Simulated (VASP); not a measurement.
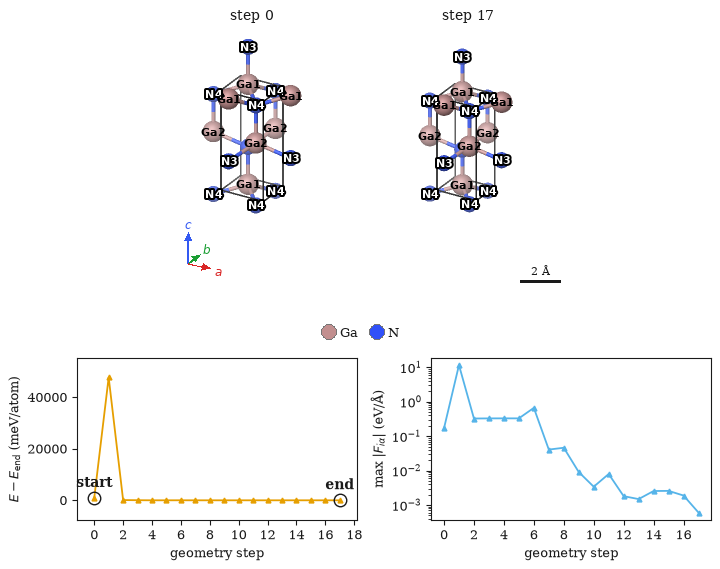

First and last geometry of a relaxation of a crystal of GaN (set up in P6_3mc), with the history of the run. A ball-and-stick model of the cell of the calculation, seen slightly off an axis.

The run lets cell and atoms move.

Computed with VASP 6.6.1, Kohn-Sham DFT of a periodic cell, PBE, VASP PAW PBE potentials, recommended.

Input file:
```
PREC     = Accurate       # precision mode
ENCUT    = 200            # plane-wave cutoff, eV
EDIFF    = 1E-7           # SCF threshold, eV
ISMEAR   = 0              # smearing method
SIGMA    = 0.02           # smearing width, eV
LREAL    = F              # projectors in reciprocal space
LASPH    = T              # aspherical terms in the spheres
NELM     = 60             # most SCF steps
ALGO     = Normal         # electronic algorithm
ISIF     = 3              # what is computed and relaxed
LWAVE    = F              # write WAVECAR
LCHARG   = F              # write CHGCAR
GGA      = PE             # functional
IBRION   = 2              # ionic algorithm
NSW      = 80             # ionic steps
EDIFFG   = -0.002         # ionic threshold
```

Run as
```bash
cat potpaw_PBE.64/Ga_d/POTCAR potpaw_PBE.64/N/POTCAR > POTCAR
mpirun -np 1 vasp_std > vasp.out
```

Q: Did the run converge, and what did it change?

A: It converged. After 17 geometry steps the energy has fallen by 864 meV per atom. Largest force component: 0.17 eV/Å at the start, 0.0006 eV/Å at the end. The pressure goes from −115.78 to 0.01 GPa. No atom moves by more than 0.005 Å relative to the cell. The volume changes by −19.5 %, with a = b 3.180 → 2.956 Å (−7.1 %), c 5.166 → 4.812 Å (−6.9 %). Near-neighbour distances that change, for instance: Ga1–N4 1.946 → 1.807 Å, Ga1–N3 1.937 → 1.811 Å. The space group stays P6_3mc (No. 186). At step 1 the optimiser overshot: the energy rose above the start, and later steps came back. The volume changes by over a tenth within one run on a fixed set of plane waves, so the end point should be relaxed again from the new cell.

The PBE cell relaxation behind this (4 atoms in its input) took 2.6 min (wall time) on one MPI rank of Intel Xeon Platinum 8259CL (Skylake/Cascade Lake). The host was shared with other jobs.

A closer look at the VASP input:

There is a fault in the input of the VASP run above. ENCUT = 200 eV lies below the default cutoff (ENMAX) of the N potential. An incomplete basis shows most in the stress, where it acts as a false pressure (Pulay stress), and so also in a relaxed cell. The usual choice for stresses is about 1.3 times the largest ENMAX.

So the calculation was run again with this line in the INCAR, all else as before:

```
ENCUT = 520
```

|  | first run | second run |
| --- | --- | --- |
| relaxed volume per atom (Å³) | 9.10 | 11.76 |
| relaxed length of the first cell vector (Å) | 2.956 | 3.219 |
| relaxed length of the third cell vector (Å) | 4.812 | 5.244 |
| gap on the k mesh (eV) | 2.96 | 1.71 |

With the change the relaxed volume per atom grows by 2.66 Å³ (29 %) and the gap falls by 1.25 eV. As far as this setting goes, the second run's values are the better ones. The other settings and the input cell are as before, and weren't tested.

Both runs used VASP 6.6.1, the later one in a build with local bug fixes that don't change this comparison. The second took 135 s on one core of an Intel Xeon 6975P-C, on a shared host.
